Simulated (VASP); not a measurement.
# Geometry relaxation, with input and output: NbN (part 4 of 5)

NbN (slab, 8 atoms in the cell); Kohn-Sham DFT of a periodic cell, PBE, VASP PAW PBE potentials, recommended, no spin polarisation (VASP 6.6.1); cutoff 230 eV, 13×13×1 k-mesh, methfessel-paxton of 0.1 eV. 

Geometry of the input (Å; fractional positions):
```
2.9829  0.0000  0.0000
0.0000  2.9829  0.0000
0.0000  0.0000  20.3276
Nb 0.0000  0.0000  0.3444
Nb 0.5000  0.5000  0.4481
Nb 1.0000  1.0000  0.5519
Nb 0.5000  0.5000  0.6556
N  0.5000  0.5000  0.3444
N  0.0000  1.0000  0.4481
N  0.5000  0.5000  0.5519
N  0.0000  1.0000  0.6556
```

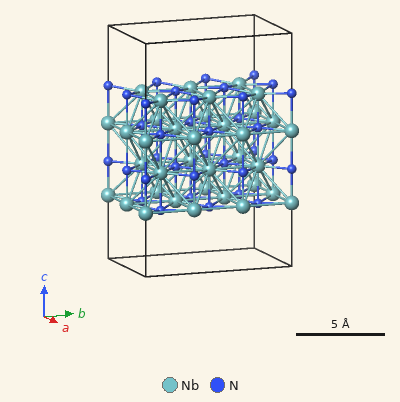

*The geometry at step 1, counting from 0 (ball-and-stick view of the 2 × 3 repeat of the cell, with the vacuum cut short, seen slightly off an axis).*

**Parts of OUTCAR, continued**
```
 -----------------------------------------------------------------------------------
      0.00000      0.00000      6.81382         0.000000     -0.000000      0.010140
      1.49144      1.49144      8.83620        -0.000000     -0.000000     -0.016230
      0.00000      0.00000     11.49143         0.000000      0.000000      0.016230
      1.49144      1.49144     13.51381         0.000000      0.000000     -0.010140
      1.49144      1.49144      6.46411         0.000000      0.000000     -0.009118
      0.00000      0.00000      9.03439         0.000000     -0.000000      0.006322
      1.49144      1.49144     11.29324        -0.000000      0.000000     -0.006322
      0.00000      0.00000     13.86352         0.000000      0.000000      0.009118
 -----------------------------------------------------------------------------------
    total drift:                                0.000000      0.000000     -0.000000

  FREE ENERGIE OF THE ION-ELECTRON SYSTEM (eV)
  ---------------------------------------------------
  free  energy   TOTEN  =       -80.9231738606 eV

  energy  without entropy=      -80.9245154305  energy(sigma->0) =      -80.92362105

--------------------------------------- Ionic step       21  -------------------------------------------

 number of electron      71.9999969 magnetization

------------------------ aborting loop because EDIFF is reached ----------------------------------------

  FORCE on cell =-STRESS in cart. coord.  units (eV):
  Direction    XX          YY          ZZ          XY          YZ          ZX
  --------------------------------------------------------------------------------------
  -------------------------------------------------------------------------------------
  Total      -27.7563041    -27.7563041    -38.8579072      0.0000000      0.0000000     -0.0000000
  in kB     -245.8758218   -245.8758218   -344.2180129      0.0000000      0.0000000     -0.0000000
  external PRESSURE =    -278.6565522 kB  Pullay stress =       0.0000000 kB

 VOLUME and BASIS-vectors are now :
 -----------------------------------------------------------------------------
  energy-cutoff  :      230.00
  volume of cell :      180.87
      direct lattice vectors                 reciprocal lattice vectors
     2.982873420  0.000000000  0.000000000     0.335247213  0.000000000  0.000000000
     0.000000000  2.982873420  0.000000000     0.000000000  0.335247213  0.000000000
     0.000000000  0.000000000 20.327630000     0.000000000  0.000000000  0.049194126

 POSITION                                       TOTAL-FORCE (eV/Angst)
 -----------------------------------------------------------------------------------
      0.00000      0.00000      6.81415         0.000000      0.000000     -0.002732
      1.49144      1.49144      8.83610         0.000000     -0.000000     -0.010560
      0.00000      0.00000     11.49153         0.000000      0.000000      0.010560
      1.49144      1.49144     13.51348         0.000000     -0.000000      0.002732
      1.49144      1.49144      6.46297         0.000000      0.000000     -0.000411
      0.00000      0.00000      9.03561         0.000000      0.000000     -0.000390
      1.49144      1.49144     11.29202        -0.000000     -0.000000      0.000390
      0.00000      0.00000     13.86466         0.000000     -0.000000      0.000411
 -----------------------------------------------------------------------------------
    total drift:                                0.000000      0.000000      0.000000

  FREE ENERGIE OF THE ION-ELECTRON SYSTEM (eV)
  ---------------------------------------------------
  free  energy   TOTEN  =       -80.9231971899 eV

  energy  without entropy=      -80.9243950674  energy(sigma->0) =      -80.92359648

--------------------------------------- Ionic step       22  -------------------------------------------

 number of electron      71.9999969 magnetization

 dipolmoment           0.000000      0.000000      0.000000 electrons x Angstroem

 Free energy of the ion-electron system (eV)
  ---------------------------------------------------
  ext. energy  EPLUGINS =         0.00000000
  ---------------------------------------------------
  free energy    TOTEN  =       -80.92320782 eV

  energy without entropy =      -80.92437306  energy(sigma->0) =      -80.92359624

 E-fermi :   4.6271     XC(G=0):  -7.1467

 val. band max:        4.6260378919   @ k =   0.2308   0.1538   0.0000
 cond. band min:       4.6578769645   @ k =   0.4615   0.0769   0.0000
 fundamental gap:      0.0318390726
 Fermi energy:         4.6270664865

 k-point     1 :       0.0000    0.0000    0.0000
  band No.  band energies     occupation
      1     -51.5032      2.00000
      2     -51.4866      2.00000
      3     -51.3209      2.00000
      4     -51.3065      2.00000
      5     -27.9525      2.00000
      6     -27.8444      2.00000
      7     -27.4179      2.00000
      8     -27.4179      2.00000
      9     -27.3856      2.00000
     10     -27.3856      2.00000
     11     -27.3162      2.00000
     12     -27.1610      2.00000
     13     -27.1039      2.00000
     14     -27.1039      2.00000
     15     -27.0873      2.00000
     16     -27.0873      2.00000
     17     -13.0702      2.00000
     18     -12.6425      2.00000
     19     -12.0358      2.00000
     20     -12.0065      2.00000
     21      -2.5623      2.00000
     22      -0.7253      2.00000
     23      -0.3846      2.00000
     24      -0.2149      2.00000
     25      -0.1898      2.00000
     26       0.0985      2.00000
     27       0.7794      2.00000
     28       0.7794      2.00000
     29       1.2640      2.00000
     30       1.2640      2.00000
     31       1.7993      2.00000
     32       1.8577      2.00000
     33       1.8577      2.00000
     34       1.8884      2.00000
     35       1.8884      2.00000
     36       2.1459      2.00000
     37       3.7073      2.00000
     38       3.7073      2.00000
     39       4.0372      2.00000
     40       4.4677      2.04674
     41       4.4677      2.04674
     42       5.3746     -0.00000
     43       5.5860     -0.00000

 k-point     2 :       0.0769    0.0000    0.0000
  band No.  band energies     occupation
      1     -51.4955      2.00000
      2     -51.4802      2.00000
      3     -51.3191      2.00000
      4     -51.3050      2.00000
      5     -27.9441      2.00000
      6     -27.8506      2.00000
      7     -27.5007      2.00000
      8     -27.4790      2.00000
      9     -27.4073      2.00000
     10     -27.3764      2.00000
     11     -27.2520      2.00000
     12     -27.1832      2.00000
     13     -27.1350      2.00000
     14     -27.1142      2.00000
     15     -27.1026      2.00000
     16     -27.0829      2.00000
     17     -12.9602      2.00000
     18     -12.5525      2.00000
     19     -11.9465      2.00000
     20     -11.9163      2.00000
     21      -2.5682      2.00000
     22      -0.8993      2.00000
     23      -0.4622      2.00000
     24      -0.4092      2.00000
     25      -0.2714      2.00000
     26      -0.0917      2.00000
     27       0.4458      2.00000
     28       0.5510      2.00000
     29       0.9042      2.00000
     30       0.9518      2.00000
     31       1.5119      2.00000
     32       1.5248      2.00000
     33       1.6645      2.00000
     34       1.8779      2.00000
     35       2.4418      2.00000
     36       2.6934      2.00000
     37       3.6927      2.00000
     38       3.7130      2.00000
     39       4.0686      2.00000
     40       4.4495      2.03081
     41       4.4618      2.04131
     42       5.9157     -0.00000
     43       5.9354     -0.00000

 k-point     3 :       0.1538    0.0000    0.0000
  band No.  band energies     occupation
      1     -51.4752      2.00000
      2     -51.4610      2.00000
      3     -51.3137      2.00000
      4     -51.3010      2.00000
      5     -27.9228      2.00000
      6     -27.8777      2.00000
      7     -27.6856      2.00000
      8     -27.6191      2.00000
      9     -27.3743      2.00000
     10     -27.3462      2.00000
     11     -27.2780      2.00000
     12     -27.2701      2.00000
     13     -27.1977      2.00000
     14     -27.1129      2.00000
     15     -27.0959      2.00000
     16     -27.0797      2.00000
     17     -12.6776      2.00000
     18     -12.2854      2.00000
     19     -11.6884      2.00000
     20     -11.6621      2.00000
     21      -2.5611      2.00000
     22      -1.4855      2.00000
     23      -0.8042      2.00000
     24      -0.7668      2.00000
     25      -0.6028      2.00000
     26      -0.4326      2.00000
     27      -0.1838      2.00000
     28       0.1051      2.00000
     29       0.1406      2.00000
     30       0.2978      2.00000
     31       0.8177      2.00000
     32       0.8224      2.00000
     33       2.1118      2.00000
     34       2.3279      2.00000
     35       3.2366      2.00000
     36       3.4966      2.00000
     37       3.7989      2.00000
     38       3.8038      2.00000
     39       4.1456      2.00000
     40       4.5371      2.02282
     41       4.5521      1.95183
     42       6.1483     -0.00000
     43       6.6596      0.00000

 k-point     4 :       0.2308    0.0000    0.0000
  band No.  band energies     occupation
      1     -51.4450      2.00000
      2     -51.4327      2.00000
      3     -51.3077      2.00000
      4     -51.2974      2.00000
      5     -27.9694      2.00000
      6     -27.9184      2.00000
      7     -27.8947      2.00000
      8     -27.7849      2.00000
      9     -27.4168      2.00000
     10     -27.3690      2.00000
     11     -27.3309      2.00000
     12     -27.3049      2.00000
     13     -27.1804      2.00000
     14     -27.1278      2.00000
     15     -27.0897      2.00000
     16     -27.0770      2.00000
     17     -12.2664      2.00000
     18     -11.9148      2.00000
     19     -11.3212      2.00000
     20     -11.3014      2.00000
     21      -2.6125      2.00000
     22      -2.3141      2.00000
     23      -1.5867      2.00000
     24      -1.3429      2.00000
     25      -1.2294      2.00000
     26      -0.9418      2.00000
     27      -0.7434      2.00000
     28      -0.7079      2.00000
     29      -0.3490      2.00000
     30      -0.1315      2.00000
     31      -0.0066      2.00000
     32       0.0088      2.00000
     33       2.8787      2.00000
     34       3.0811      2.00000
     35       3.9146      2.00000
     36       4.0546      2.00000
     37       4.3358      2.00030
     38       4.3716      2.00181
     39       4.4229      2.01396
     40       4.7745     -0.05753
     41       4.8196     -0.02021
     42       6.4185     -0.00000
     43       7.1167      0.00000

 k-point     5 :       0.3077    0.0000    0.0000
  band No.  band energies     occupation
      1     -51.4094      2.00000
      2     -51.3997      2.00000
      3     -51.3044      2.00000
      4     -51.2969      2.00000
      5     -28.1185      2.00000
      6     -28.0936      2.00000
      7     -27.9811      2.00000
      8     -27.9506      2.00000
      9     -27.4857      2.00000
     10     -27.3912      2.00000
     11     -27.2774      2.00000
     12     -27.2564      2.00000
     13     -27.1854      2.00000
     14     -27.1643      2.00000
     15     -27.0872      2.00000
     16     -27.0789      2.00000
     17     -11.7993      2.00000
     18     -11.5077      2.00000
     19     -10.9058      2.00000
     20     -10.8953      2.00000
     21      -3.1060      2.00000
     22      -2.7827      2.00000
     23      -2.3839      2.00000
     24      -2.0332      2.00000
     25      -1.8189      2.00000
     26      -1.5947      2.00000
     27      -1.4713      2.00000
     28      -1.0778      2.00000
     29      -0.7025      2.00000
     30      -0.6945      2.00000
     31      -0.6542      2.00000
     32      -0.4454      2.00000
     33       3.7373      2.00000
     34       3.9997      2.00000
     35       4.4438      2.02640
     36       4.6099      1.28531
     37       4.7425     -0.06923
     38       5.0816     -0.00000
     39       5.1177     -0.00000
     40       5.4978     -0.00000
     41       5.7509     -0.00000
     42       6.7275      0.00000
     43       7.0924      0.00000

 [... the levels of 18 k-points are left out ...]

 k-point    24 :       0.3846    0.3077    0.0000
  band No.  band energies     occupation
      1     -51.3096      2.00000
      2     -51.3055      2.00000
      3     -51.2705      2.00000
      4     -51.2684      2.00000
      5     -28.0755      2.00000
      6     -28.0677      2.00000
      7     -27.9992      2.00000
      8     -27.9789      2.00000
      9     -27.7331      2.00000
     10     -27.6911      2.00000
     11     -27.5235      2.00000
     12     -27.4994      2.00000
     13     -27.4475      2.00000
     14     -27.3897      2.00000
     15     -27.2501      2.00000
     16     -27.2343      2.00000
     17     -12.0914      2.00000
     18     -12.0161      2.00000
     19     -11.2541      2.00000
     20     -11.2473      2.00000
     21      -2.7358      2.00000
     22      -1.8881      2.00000
     23      -1.4710      2.00000
     24      -1.4207      2.00000
     25      -1.2122      2.00000
     26      -1.1406      2.00000
     27      -0.9551      2.00000
     28      -0.4096      2.00000
     29      -0.1737      2.00000
     30      -0.1420      2.00000
     31       0.2363      2.00000
     32       0.3900      2.00000
     33       1.1261      2.00000
     34       2.1373      2.00000
     35       3.2102      2.00000
     36       3.6225      2.00000
     37       5.8138     -0.00000
     38       6.5914     -0.00000
     39       6.8466      0.00000
     40       6.9774      0.00000
     41       7.3562      0.00000
     42       7.3903      0.00000
     43       7.4221      0.00000

 [... further k-points ...]

------------------------ aborting loop because EDIFF is reached ----------------------------------------

 vacuum level on the upper side and lower side of the slab       (xc-potential included)        -0.711        -0.711

  FORCE on cell =-STRESS in cart. coord.  units (eV):
  Direction    XX          YY          ZZ          XY          YZ          ZX
  --------------------------------------------------------------------------------------
  -------------------------------------------------------------------------------------
  Total      -27.7543147    -27.7543147    -38.8511191      0.0000000     -0.0000000      0.0000000
  in kB     -245.8581989   -245.8581989   -344.1578820      0.0000000     -0.0000000      0.0000000
  external PRESSURE =    -278.6247599 kB  Pullay stress =       0.0000000 kB

 VOLUME and BASIS-vectors are now :
 -----------------------------------------------------------------------------
  energy-cutoff  :      230.00
  volume of cell :      180.87
      direct lattice vectors                 reciprocal lattice vectors
     2.982873420  0.000000000  0.000000000     0.335247213  0.000000000  0.000000000
     0.000000000  2.982873420  0.000000000     0.000000000  0.335247213  0.000000000
     0.000000000  0.000000000 20.327630000     0.000000000  0.000000000  0.049194126

 POSITION                                       TOTAL-FORCE (eV/Angst)
 -----------------------------------------------------------------------------------
      0.00000      0.00000      6.81396         0.000000      0.000000     -0.005828
      1.49144      1.49144      8.83546        -0.000000     -0.000000     -0.003644
      0.00000      0.00000     11.49217         0.000000      0.000000      0.003644
      1.49144      1.49144     13.51367        -0.000000      0.000000      0.005828
      1.49144      1.49144      6.46302         0.000000     -0.000000     -0.001565
      0.00000      0.00000      9.03550         0.000000      0.000000     -0.000164
      1.49144      1.49144     11.29213        -0.000000      0.000000      0.000164
      0.00000      0.00000     13.86461         0.000000      0.000000      0.001565
 -----------------------------------------------------------------------------------
    total drift:                                0.000000      0.000000      0.000000

  FREE ENERGIE OF THE ION-ELECTRON SYSTEM (eV)
  ---------------------------------------------------
  free  energy   TOTEN  =       -80.9232078237 eV

  energy  without entropy=      -80.9243730627  energy(sigma->0) =      -80.92359624

 reached required accuracy - stopping structural energy minimisation

 vacuum level on the upper side and lower side of the slab         7.401         7.401
```

**CONTCAR**
```
NbN
   1.00000000000000
     2.9828734200000002    0.0000000000000000    0.0000000000000000
     0.0000000000000000    2.9828734200000002    0.0000000000000000
     0.0000000000000000    0.0000000000000000   20.3276299999999992
  Nb              N
     4     4
Direct
     0.0000000000000000    0.0000000000000000    0.3352067074528719
     0.5000000000000000    0.5000000000000000    0.4346526748462800
     0.0000000000000000    0.0000000000000000    0.5653473251537200
     0.5000000000000000    0.5000000000000000    0.6647932925471282
     0.5000000000000000    0.5000000000000000    0.3179428320690633
     0.0000000000000000    0.0000000000000000    0.4444933009208815
     0.5000000000000000    0.5000000000000000    0.5555066990791184
     0.0000000000000000    0.0000000000000000    0.6820571679309368

  0.00000000E+00  0.00000000E+00  0.00000000E+00
  0.00000000E+00  0.00000000E+00  0.00000000E+00
  0.00000000E+00  0.00000000E+00  0.00000000E+00
  0.00000000E+00  0.00000000E+00  0.00000000E+00
  0.00000000E+00  0.00000000E+00  0.00000000E+00
  0.00000000E+00  0.00000000E+00  0.00000000E+00
  0.00000000E+00  0.00000000E+00  0.00000000E+00
  0.00000000E+00  0.00000000E+00  0.00000000E+00
```

**Trajectory as extended XYZ (Å, eV, eV/Å), 22 frames, from step=0 to step=21**
```
8
Lattice="2.9829 0.0000 0.0000 0.0000 2.9829 0.0000 0.0000 0.0000 20.3276" Properties=species:S:1:pos:R:3:forces:R:3 step=0 energy=-79.57856
Nb    0.0000    0.0000    7.0000    0.0000   0.0000   1.4000
Nb    1.4914    1.4914    9.1092    0.0000   0.0000  -0.9901
Nb    0.0000    0.0000   11.2184    0.0000   0.0000   0.9901
Nb    1.4914    1.4914   13.3276    0.0000   0.0000  -1.4000
N     1.4914    1.4914    7.0000    0.0000   0.0000  -2.5389
N     0.0000    0.0000    9.1092    0.0000   0.0000  -1.3884
N     1.4914    1.4914   11.2184    0.0000   0.0000   1.3884
N     0.0000    0.0000   13.3276    0.0000   0.0000   2.5389
8
Lattice="2.9829 0.0000 0.0000 0.0000 2.9829 0.0000 0.0000 0.0000 20.3276" Properties=species:S:1:pos:R:3:forces:R:3 step=1 energy=-80.17446
Nb    2.9829    2.9829    7.0675    0.0000   0.0000  -1.5765
Nb    1.4914    1.4914    9.0614    0.0000   0.0000   0.0988
Nb    2.9829    2.9829   11.2662    0.0000   0.0000  -0.0988
Nb    1.4914    1.4914   13.2601    0.0000   0.0000   1.5765
N     1.4914    1.4914    6.8775    0.0000   0.0000  -1.6056
N     2.9829    2.9829    9.0422    0.0000   0.0000   1.4433
N     1.4914    1.4914   11.2854    0.0000   0.0000  -1.4433
N     2.9829    2.9829   13.4501    0.0000   0.0000   1.6056
```

(Continued in part 5 of 5.)

Cost: the PBE relaxation behind this (8 atoms in its input) took 10 min (wall time) on 2 MPI ranks of Intel Xeon Platinum 8259CL (Skylake/Cascade Lake). The command was `mpirun -np 2 vasp_std > vasp.out`. The host was shared with other jobs.

A closer look at the VASP input:

There is a fault in the input of the VASP run above. ENCUT = 230 eV lies below the default cutoff (ENMAX) of the N potential. An incomplete basis shows most in the stress, where it acts as a false pressure (Pulay stress), and so also in a relaxed cell. The usual choice for stresses is about 1.3 times the largest ENMAX.

So the calculation was run again with this line in the INCAR, and nothing else changed:

```
ENCUT = 520
```

|  | first run | second run |
| --- | --- | --- |
| pressure (GPa) | -27.86 | 6.75 |

With the change the pressure rises by 34.61 GPa. As far as this setting goes, the second run's values are the better ones. The other settings and the input cell are as before, and weren't tested.

Both runs used VASP 6.6.1, the later one in a build with local bug fixes that don't change this comparison. The second took 67 min on one core of an Intel Xeon Platinum 8259CL, on a shared host.
